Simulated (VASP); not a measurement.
Geometry relaxation of PbSe (part 4 of 4)

The same run, continued: PbSe (slab, 8 atoms in the cell); Kohn-Sham DFT of a periodic cell, PBE, VASP PAW PBE potentials, recommended, no spin polarisation (VASP 6.6.1); cutoff 230 eV, 6×6×1 k-mesh, Gaussian smearing of 0.03 eV. 

Geometry of the input (Å; fractional positions):
```
4.3473  0.0000  0.0000
0.0000  4.3473  0.0000
0.0000  0.0000  23.2220
Pb 0.0000  0.0000  0.3014
Pb 0.5000  0.5000  0.4338
Pb 0.0000  1.0000  0.5662
Pb 0.5000  0.5000  0.6986
Se 0.5000  0.5000  0.3014
Se 0.0000  1.0000  0.4338
Se 0.5000  0.5000  0.5662
Se 0.0000  1.0000  0.6986
```

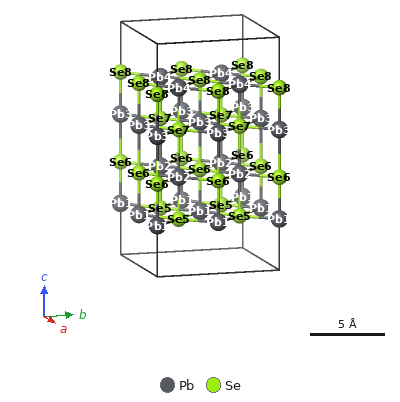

Figure 1. The geometry at step 7, counting from 0 (ball-and-stick view of the 2 × 2 repeat of the cell, with the vacuum cut short, seen slightly off an axis; atoms are numbered from 1 in the order of the input).

## Parts of OUTCAR, continued
```
 k-point     3 :       0.3333    0.0000    0.0000
  band No.  band energies     occupation
      1     -16.2919      2.00000
      2     -16.2879      2.00000
      3     -16.2283      2.00000
      4     -16.2275      2.00000
      5     -16.2231      2.00000
      6     -16.2220      2.00000
      7     -16.2133      2.00000
      8     -16.2127      2.00000
      9     -16.1985      2.00000
     10     -16.1980      2.00000
     11     -16.1922      2.00000
     12     -16.1841      2.00000
     13     -16.1741      2.00000
     14     -16.1723      2.00000
     15     -16.1612      2.00000
     16     -16.1551      2.00000
     17     -16.1485      2.00000
     18     -16.1452      2.00000
     19     -16.1395      2.00000
     20     -16.1337      2.00000
     21     -12.2817      2.00000
     22     -12.1245      2.00000
     23     -11.5960      2.00000
     24     -11.5296      2.00000
     25      -7.7998      2.00000
     26      -7.6775      2.00000
     27      -7.4130      2.00000
     28      -7.1261      2.00000
     29      -2.9303      2.00000
     30      -1.8480      2.00000
     31      -1.5670      2.00000
     32      -1.5181      2.00000
     33      -1.3619      2.00000
     34      -1.1290      2.00000
     35      -0.9676      2.00000
     36      -0.8178      2.00000
     37      -0.7304      2.00000
     38      -0.3424      2.00000
     39      -0.0678      2.00000
     40       0.0474      2.00000
     41       1.7695      0.00000
     42       2.0564      0.00000
     43       2.2471      0.00000
     44       2.9221      0.00000
     45       2.9841      0.00000
     46       2.9851      0.00000
     47       3.0363      0.00000
     48       3.4490      0.00000

 k-point     4 :       0.5000    0.0000    0.0000
  band No.  band energies     occupation
      1     -16.2794      2.00000
      2     -16.2794      2.00000
      3     -16.2298      2.00000
      4     -16.2298      2.00000
      5     -16.2238      2.00000
      6     -16.2238      2.00000
      7     -16.2178      2.00000
      8     -16.2178      2.00000
      9     -16.1915      2.00000
     10     -16.1915      2.00000
     11     -16.1891      2.00000
     12     -16.1891      2.00000
     13     -16.1764      2.00000
     14     -16.1764      2.00000
     15     -16.1543      2.00000
     16     -16.1543      2.00000
     17     -16.1452      2.00000
     18     -16.1452      2.00000
     19     -16.1361      2.00000
     20     -16.1361      2.00000
     21     -11.9207      2.00000
     22     -11.9207      2.00000
     23     -11.6424      2.00000
     24     -11.6424      2.00000
     25      -7.9282      2.00000
     26      -7.9282      2.00000
     27      -7.6974      2.00000
     28      -7.6974      2.00000
     29      -2.2202      2.00000
     30      -2.2202      2.00000
     31      -1.2413      2.00000
     32      -1.2413      2.00000
     33      -0.9174      2.00000
     34      -0.9174      2.00000
     35      -0.6743      2.00000
     36      -0.6743      2.00000
     37       0.0350      2.00000
     38       0.0350      2.00000
     39       0.2625      2.00000
     40       0.2625      2.00000
     41       1.4285      0.00000
     42       1.4285      0.00000
     43       1.8241      0.00000
     44       1.8241      0.00000
     45       2.5095      0.00000
     46       2.5095      0.00000
     47       2.6397      0.00000
     48       2.6397      0.00000

 k-point     5 :       0.1667    0.1667    0.0000
  band No.  band energies     occupation
      1     -16.3074      2.00000
      2     -16.3015      2.00000
      3     -16.2247      2.00000
      4     -16.2243      2.00000
      5     -16.2241      2.00000
      6     -16.2235      2.00000
      7     -16.2123      2.00000
      8     -16.2121      2.00000
      9     -16.2052      2.00000
     10     -16.2048      2.00000
     11     -16.1916      2.00000
     12     -16.1743      2.00000
     13     -16.1731      2.00000
     14     -16.1707      2.00000
     15     -16.1679      2.00000
     16     -16.1674      2.00000
     17     -16.1462      2.00000
     18     -16.1440      2.00000
     19     -16.1397      2.00000
     20     -16.1335      2.00000
     21     -12.5015      2.00000
     22     -12.3150      2.00000
     23     -11.6242      2.00000
     24     -11.4880      2.00000
     25      -7.3768      2.00000
     26      -7.2903      2.00000
     27      -6.8679      2.00000
     28      -6.5564      2.00000
     29      -3.2301      2.00000
     30      -2.9256      2.00000
     31      -2.6761      2.00000
     32      -2.0480      2.00000
     33      -1.8958      2.00000
     34      -1.6659      2.00000
     35      -1.1194      2.00000
     36      -0.8978      2.00000
     37      -0.7615      2.00000
     38      -0.2332      2.00000
     39      -0.1379      2.00000
     40      -0.0922      2.00000
     41       1.9092      0.00000
     42       2.4958      0.00000
     43       2.6425      0.00000
     44       3.1176      0.00000
     45       3.2048      0.00000
     46       3.5670      0.00000
     47       3.9385      0.00000
     48       4.8594      0.00000

 [... the levels of 4 k-points are left out ...]

 k-point    10 :       0.5000    0.5000    0.0000
  band No.  band energies     occupation
      1     -16.3099      2.00000
      2     -16.3099      2.00000
      3     -16.2958      2.00000
      4     -16.2958      2.00000
      5     -16.2331      2.00000
      6     -16.2331      2.00000
      7     -16.2329      2.00000
      8     -16.2329      2.00000
      9     -16.2153      2.00000
     10     -16.2153      2.00000
     11     -16.1671      2.00000
     12     -16.1671      2.00000
     13     -16.1527      2.00000
     14     -16.1527      2.00000
     15     -16.1511      2.00000
     16     -16.1511      2.00000
     17     -16.1373      2.00000
     18     -16.1373      2.00000
     19     -16.1324      2.00000
     20     -16.1324      2.00000
     21     -11.5316      2.00000
     22     -11.5316      2.00000
     23     -11.2538      2.00000
     24     -11.2538      2.00000
     25      -7.1652      2.00000
     26      -7.1652      2.00000
     27      -6.9082      2.00000
     28      -6.9082      2.00000
     29      -4.1047      2.00000
     30      -4.1047      2.00000
     31      -3.8335      2.00000
     32      -3.8335      2.00000
     33      -2.9623      2.00000
     34      -2.9623      2.00000
     35      -2.6690      2.00000
     36      -2.6690      2.00000
     37      -1.8759      2.00000
     38      -1.8759      2.00000
     39      -0.7924      2.00000
     40      -0.7924      2.00000
     41       3.1048      0.00000
     42       3.1048      0.00000
     43       4.6757      0.00000
     44       4.6757      0.00000
     45       4.7425      0.00000
     46       4.7425      0.00000
     47       5.3254      0.00000
     48       5.3254      0.00000

------------------------ aborting loop because EDIFF is reached ----------------------------------------

 vacuum level on the upper side and lower side of the slab       (xc-potential included)        -0.173        -0.173

  FORCE on cell =-STRESS in cart. coord.  units (eV):
  Direction    XX          YY          ZZ          XY          YZ          ZX
  --------------------------------------------------------------------------------------
  -------------------------------------------------------------------------------------
  Total        0.0742678      0.0742678     -2.0748429      0.0000000      0.0000000      0.0000000
  in kB        0.2711276      0.2711276     -7.5745784      0.0000000      0.0000000      0.0000000
  external PRESSURE =      -2.3441077 kB  Pullay stress =       0.0000000 kB

 VOLUME and BASIS-vectors are now :
 -----------------------------------------------------------------------------
  energy-cutoff  :      230.00
  volume of cell :      438.87
      direct lattice vectors                 reciprocal lattice vectors
     4.347292490  0.000000000  0.000000000     0.230028231  0.000000000  0.000000000
     0.000000000  4.347292490  0.000000000     0.000000000  0.230028231  0.000000000
     0.000000000  0.000000000 23.222000000     0.000000000  0.000000000  0.043062613

 POSITION                                       TOTAL-FORCE (eV/Angst)
 -----------------------------------------------------------------------------------
      0.00000      0.00000      7.06655         0.000000     -0.000000     -0.006108
      2.17365      2.17365      9.90320         0.000000      0.000000      0.008829
      0.00000      0.00000     13.31880         0.000000     -0.000000     -0.008829
      2.17365      2.17365     16.15545        -0.000000     -0.000000      0.006108
      2.17365      2.17365      6.98230         0.000000      0.000000     -0.006261
      0.00000      0.00000      9.96254         0.000000      0.000000     -0.005958
      2.17365      2.17365     13.25946         0.000000     -0.000000      0.005958
      0.00000      0.00000     16.23970         0.000000     -0.000000      0.006261
 -----------------------------------------------------------------------------------
    total drift:                                0.000000     -0.000000     -0.000000

  FREE ENERGIE OF THE ION-ELECTRON SYSTEM (eV)
  ---------------------------------------------------
  free  energy   TOTEN  =       -32.3455394514 eV

  energy  without entropy=      -32.3455394514  energy(sigma->0) =      -32.34553945

 reached required accuracy - stopping structural energy minimisation

 vacuum level on the upper side and lower side of the slab         4.618         4.618
```

## CONTCAR
```
PbSe
   1.00000000000000
     4.3472924900000001    0.0000000000000000    0.0000000000000000
     0.0000000000000000    4.3472924900000001    0.0000000000000000
     0.0000000000000000    0.0000000000000000   23.2220000000000013
  Pb              Se
     4     4
Direct
     0.0000000000000000    0.0000000000000000    0.3043042257953233
     0.5000000000000000    0.5000000000000000    0.4264575837631487
     0.0000000000000000    0.0000000000000000    0.5735424162368514
     0.5000000000000000    0.5000000000000000    0.6956957742046768
     0.5000000000000000    0.5000000000000000    0.3006761682085839
     0.0000000000000000    0.0000000000000000    0.4290129094815120
     0.5000000000000000    0.5000000000000000    0.5709870905184882
     0.0000000000000000    0.0000000000000000    0.6993238317914160

  0.00000000E+00  0.00000000E+00  0.00000000E+00
  0.00000000E+00  0.00000000E+00  0.00000000E+00
  0.00000000E+00  0.00000000E+00  0.00000000E+00
  0.00000000E+00  0.00000000E+00  0.00000000E+00
  0.00000000E+00  0.00000000E+00  0.00000000E+00
  0.00000000E+00  0.00000000E+00  0.00000000E+00
  0.00000000E+00  0.00000000E+00  0.00000000E+00
  0.00000000E+00  0.00000000E+00  0.00000000E+00
```

## Trajectory as extended XYZ (Å, eV, eV/Å), 15 frames, from step=0 to step=14
```
8
Lattice="4.3473 0.0000 0.0000 0.0000 4.3473 0.0000 0.0000 0.0000 23.2220" Properties=species:S:1:pos:R:3:forces:R:3 step=0 energy=-32.21130
Pb    0.0000    0.0000    7.0000    0.0000   0.0000   0.3267
Pb    2.1736    2.1736   10.0740    0.0000   0.0000  -0.3857
Pb    0.0000    0.0000   13.1480    0.0000   0.0000   0.3857
Pb    2.1736    2.1736   16.2220    0.0000   0.0000  -0.3267
Se    2.1736    2.1736    7.0000    0.0000   0.0000   0.0831
Se    0.0000    0.0000   10.0740    0.0000   0.0000  -0.4002
Se    2.1736    2.1736   13.1480    0.0000   0.0000   0.4002
Se    0.0000    0.0000   16.2220    0.0000   0.0000  -0.0831
8
Lattice="4.3473 0.0000 0.0000 0.0000 4.3473 0.0000 0.0000 0.0000 23.2220" Properties=species:S:1:pos:R:3:forces:R:3 step=1 energy=-32.24920
Pb    4.3473    4.3473    7.0158    0.0000   0.0000   0.2820
Pb    2.1736    2.1736   10.0554    0.0000   0.0000  -0.3423
Pb    4.3473    4.3473   13.1666    0.0000   0.0000   0.3423
Pb    2.1736    2.1736   16.2062    0.0000   0.0000  -0.2820
Se    2.1736    2.1736    7.0040    0.0000   0.0000   0.0839
Se    4.3473    4.3473   10.0547    0.0000   0.0000  -0.3279
Se    2.1736    2.1736   13.1673    0.0000   0.0000   0.3279
Se    4.3473    4.3473   16.2180    0.0000   0.0000  -0.0839
8
Lattice="4.3473 0.0000 0.0000 0.0000 4.3473 0.0000 0.0000 0.0000 23.2220" Properties=species:S:1:pos:R:3:forces:R:3 step=2 energy=-32.32443
Pb    0.0000    0.0000    7.0630    0.0000   0.0000   0.0756
Pb    2.1736    2.1736    9.9996    0.0000   0.0000  -0.2184
Pb    0.0000    0.0000   13.2224    0.0000   0.0000   0.2184
Pb    2.1736    2.1736   16.1590    0.0000   0.0000  -0.0756
Se    2.1736    2.1736    7.0160    0.0000   0.0000   0.0676
Se    0.0000    0.0000    9.9968    0.0000   0.0000  -0.0787
Se    2.1736    2.1736   13.2252    0.0000   0.0000   0.0787
Se    0.0000    0.0000   16.2060    0.0000   0.0000  -0.0676
8
Lattice="4.3473 0.0000 0.0000 0.0000 4.3473 0.0000 0.0000 0.0000 23.2220" Properties=species:S:1:pos:R:3:forces:R:3 step=3 energy=-32.21491
Pb    4.3473    4.3473    7.1576    0.0000   0.0000  -0.8350
Pb    2.1736    2.1736    9.8879    0.0000   0.0000   0.0988
Pb    4.3473    4.3473   13.3341    0.0000   0.0000  -0.0988
Pb    2.1736    2.1736   16.0644    0.0000   0.0000   0.8350
Se    2.1736    2.1736    7.0401    0.0000   0.0000  -0.0951
Se    4.3473    4.3473    9.8810    0.0000   0.0000   0.7776
Se    2.1736    2.1736   13.3410    0.0000   0.0000  -0.7776
Se    4.3473    4.3473   16.1819    0.0000   0.0000   0.0951
8
Lattice="4.3473 0.0000 0.0000 0.0000 4.3473 0.0000 0.0000 0.0000 23.2220" Properties=species:S:1:pos:R:3:forces:R:3 step=4 energy=-32.33494
Pb    0.0000    0.0000    7.0808    0.0000   0.0000  -0.0363
Pb    2.1736    2.1736    9.9786    0.0000   0.0000  -0.1706
Pb    0.0000    0.0000   13.2434    0.0000   0.0000   0.1706
Pb    2.1736    2.1736   16.1412    0.0000   0.0000   0.0363
Se    2.1736    2.1736    7.0206    0.0000   0.0000   0.0523
Se    0.0000    0.0000    9.9750    0.0000   0.0000   0.0355
Se    2.1736    2.1736   13.2470    0.0000   0.0000  -0.0355
Se    0.0000    0.0000   16.2014    0.0000   0.0000  -0.0523
8
Lattice="4.3473 0.0000 0.0000 0.0000 4.3473 0.0000 0.0000 0.0000 23.2220" Properties=species:S:1:pos:R:3:forces:R:3 step=5 energy=-32.33590
Pb    4.3473    4.3473    7.0880    0.0000   0.0000  -0.0889
Pb    2.1736    2.1736    9.9701    0.0000   0.0000  -0.1507
Pb    4.3473    4.3473   13.2519    0.0000   0.0000   0.1507
Pb    2.1736    2.1736   16.1340    0.0000   0.0000   0.0889
Se    2.1736    2.1736    7.0224    0.0000   0.0000   0.0444
Se    4.3473    4.3473    9.9662    0.0000   0.0000   0.0860
Se    2.1736    2.1736   13.2558    0.0000   0.0000  -0.0860
Se    4.3473    4.3473   16.1996    0.0000   0.0000  -0.0444
8
Lattice="4.3473 0.0000 0.0000 0.0000 4.3473 0.0000 0.0000 0.0000 23.2220" Properties=species:S:1:pos:R:3:forces:R:3 step=6 energy=-32.34089
Pb    0.0000    0.0000    7.0828    0.0000   0.0000  -0.0327
Pb    2.1736    2.1736    9.9526    0.0000   0.0000  -0.0653
Pb    0.0000    0.0000   13.2694    0.0000   0.0000   0.0653
Pb    2.1736    2.1736   16.1392    0.0000   0.0000   0.0327
Se    2.1736    2.1736    7.0273    0.0000   0.0000  -0.0270
Se    0.0000    0.0000    9.9705    0.0000   0.0000   0.0247
Se    2.1736    2.1736   13.2515    0.0000   0.0000  -0.0247
Se    0.0000    0.0000   16.1947    0.0000   0.0000   0.0270
8
Lattice="4.3473 0.0000 0.0000 0.0000 4.3473 0.0000 0.0000 0.0000 23.2220" Properties=species:S:1:pos:R:3:forces:R:3 step=7 energy=-32.34156
Pb    0.0000    0.0000    7.0801    0.0000   0.0000  -0.0048
Pb    2.1736    2.1736    9.9437    0.0000   0.0000  -0.0186
Pb    4.3473    0.0000   13.2783    0.0000   0.0000   0.0186
Pb    2.1736    2.1736   16.1419    0.0000   0.0000   0.0048
Se    2.1736    2.1736    7.0297    0.0000   0.0000  -0.0660
Se    4.3473    4.3473    9.9727    0.0000   0.0000  -0.0065
Se    2.1736    2.1736   13.2493    0.0000   0.0000   0.0065
Se    4.3473    4.3473   16.1923    0.0000   0.0000   0.0660
8
Lattice="4.3473 0.0000 0.0000 0.0000 4.3473 0.0000 0.0000 0.0000 23.2220" Properties=species:S:1:pos:R:3:forces:R:3 step=8 energy=-32.34246
Pb    0.0000    0.0000    7.0789    0.0000   0.0000  -0.0035
Pb    2.1736    2.1736    9.9394    0.0000   0.0000  -0.0171
Pb    0.0000    0.0000   13.2826    0.0000   0.0000   0.0171
Pb    2.1736    2.1736   16.1431    0.0000   0.0000   0.0035
Se    2.1736    2.1736    7.0237    0.0000   0.0000  -0.0564
Se    0.0000    0.0000    9.9726    0.0000   0.0000  -0.0085
Se    2.1736    2.1736   13.2494    0.0000   0.0000   0.0085
Se    0.0000    0.0000   16.1983    0.0000   0.0000   0.0564
8
Lattice="4.3473 0.0000 0.0000 0.0000 4.3473 0.0000 0.0000 0.0000 23.2220" Properties=species:S:1:pos:R:3:forces:R:3 step=9 energy=-32.34440
Pb    0.0000    0.0000    7.0753    0.0000   0.0000  -0.0004
Pb    2.1736    2.1736    9.9265    0.0000   0.0000  -0.0130
Pb    4.3473    0.0000   13.2955    0.0000   0.0000   0.0130
Pb    2.1736    2.1736   16.1467    0.0000   0.0000   0.0004
Se    2.1736    2.1736    7.0055    0.0000   0.0000  -0.0284
Se    4.3473    4.3473    9.9724    0.0000   0.0000  -0.0150
Se    2.1736    2.1736   13.2496    0.0000   0.0000   0.0150
Se    4.3473    0.0000   16.2165    0.0000   0.0000   0.0284
8
Lattice="4.3473 0.0000 0.0000 0.0000 4.3473 0.0000 0.0000 0.0000 23.2220" Properties=species:S:1:pos:R:3:forces:R:3 step=10 energy=-32.34494
Pb    0.0000    0.0000    7.0680    0.0000   0.0000   0.0046
Pb    2.1736    2.1736    9.9006    0.0000   0.0000  -0.0052
Pb    0.0000    0.0000   13.3214    0.0000   0.0000   0.0052
Pb    2.1736    2.1736   16.1540    0.0000   0.0000  -0.0046
Se    2.1736    2.1736    6.9692    0.0000   0.0000   0.0244
Se    0.0000    0.0000    9.9720    0.0000   0.0000  -0.0291
Se    2.1736    2.1736   13.2500    0.0000   0.0000   0.0291
Se    0.0000    0.0000   16.2528    0.0000   0.0000  -0.0244
8
Lattice="4.3473 0.0000 0.0000 0.0000 4.3473 0.0000 0.0000 0.0000 23.2220" Properties=species:S:1:pos:R:3:forces:R:3 step=11 energy=-32.34524
Pb    0.0000    0.0000    7.0706    0.0000   0.0000   0.0028
Pb    2.1736    2.1736    9.9099    0.0000   0.0000  -0.0079
Pb    0.0000    0.0000   13.3121    0.0000   0.0000   0.0079
Pb    2.1736    2.1736   16.1514    0.0000   0.0000  -0.0028
Se    2.1736    2.1736    6.9823    0.0000   0.0000   0.0062
Se    0.0000    0.0000    9.9722    0.0000   0.0000  -0.0239
Se    2.1736    2.1736   13.2498    0.0000   0.0000   0.0239
Se    0.0000    0.0000   16.2397    0.0000   0.0000  -0.0062
8
Lattice="4.3473 0.0000 0.0000 0.0000 4.3473 0.0000 0.0000 0.0000 23.2220" Properties=species:S:1:pos:R:3:forces:R:3 step=12 energy=-32.34543
Pb    0.0000    0.0000    7.0708    0.0000   0.0000  -0.0150
Pb    2.1736    2.1736    9.9063    0.0000   0.0000  -0.0035
Pb    0.0000    0.0000   13.3157    0.0000   0.0000   0.0035
Pb    2.1736    2.1736   16.1512    0.0000   0.0000   0.0150
Se    2.1736    2.1736    6.9813    0.0000   0.0000   0.0063
Se    0.0000    0.0000    9.9664    0.0000   0.0000  -0.0031
Se    2.1736    2.1736   13.2556    0.0000   0.0000   0.0031
Se    0.0000    0.0000   16.2407    0.0000   0.0000  -0.0063
8
Lattice="4.3473 0.0000 0.0000 0.0000 4.3473 0.0000 0.0000 0.0000 23.2220" Properties=species:S:1:pos:R:3:forces:R:3 step=13 energy=-32.34544
Pb    0.0000    0.0000    7.0708    0.0000   0.0000  -0.0175
Pb    2.1736    2.1736    9.9057    0.0000   0.0000  -0.0029
Pb    0.0000    0.0000   13.3163    0.0000   0.0000   0.0029
Pb    2.1736    2.1736   16.1512    0.0000   0.0000   0.0175
Se    2.1736    2.1736    6.9812    0.0000   0.0000   0.0062
Se    0.0000    0.0000    9.9655    0.0000   0.0000  -0.0004
Se    2.1736    2.1736   13.2565    0.0000   0.0000   0.0004
Se    0.0000    0.0000   16.2408    0.0000   0.0000  -0.0062
8
Lattice="4.3473 0.0000 0.0000 0.0000 4.3473 0.0000 0.0000 0.0000 23.2220" Properties=species:S:1:pos:R:3:forces:R:3 step=14 energy=-32.34554
Pb    0.0000    0.0000    7.0666    0.0000   0.0000  -0.0061
Pb    2.1736    2.1736    9.9032    0.0000   0.0000   0.0088
Pb    0.0000    0.0000   13.3188    0.0000   0.0000  -0.0088
Pb    2.1736    2.1736   16.1554    0.0000   0.0000   0.0061
Se    2.1736    2.1736    6.9823    0.0000   0.0000  -0.0063
Se    0.0000    0.0000    9.9625    0.0000   0.0000  -0.0060
Se    2.1736    2.1736   13.2595    0.0000   0.0000   0.0060
Se    0.0000    0.0000   16.2397    0.0000   0.0000   0.0063
```

The PBE relaxation behind this (8 atoms in its input) needed 4.6 min on 2 MPI ranks of AMD EPYC 9R45 (Zen 5). Command: `mpirun -np 2 vasp_std > vasp.out`. The host was shared, so the time is rough.

Refining the calculation:

There is a fault in the input of the VASP run above. ENCUT = 230 eV lies below the default cutoff (ENMAX) of the Pb_d potential. An incomplete basis shows most in the stress, where it acts as a false pressure (Pulay stress), and so also in a relaxed cell. The usual choice for stresses is about 1.3 times the largest ENMAX.

So the calculation was run again with this line in the INCAR, all else as before:

```
ENCUT = 320
```

|  | first run | second run |
| --- | --- | --- |
| pressure (GPa) | -0.23 | 0.33 |

With the change the pressure rises by 0.56 GPa. As far as this setting goes, the second run's values are the better ones. The other settings and the input cell are as before, and weren't tested.

Both runs used VASP 6.6.1, the later one in a build with local bug fixes that don't change this comparison. The second took 20 min on one core of an Intel Xeon Platinum 8375C, on a shared host.
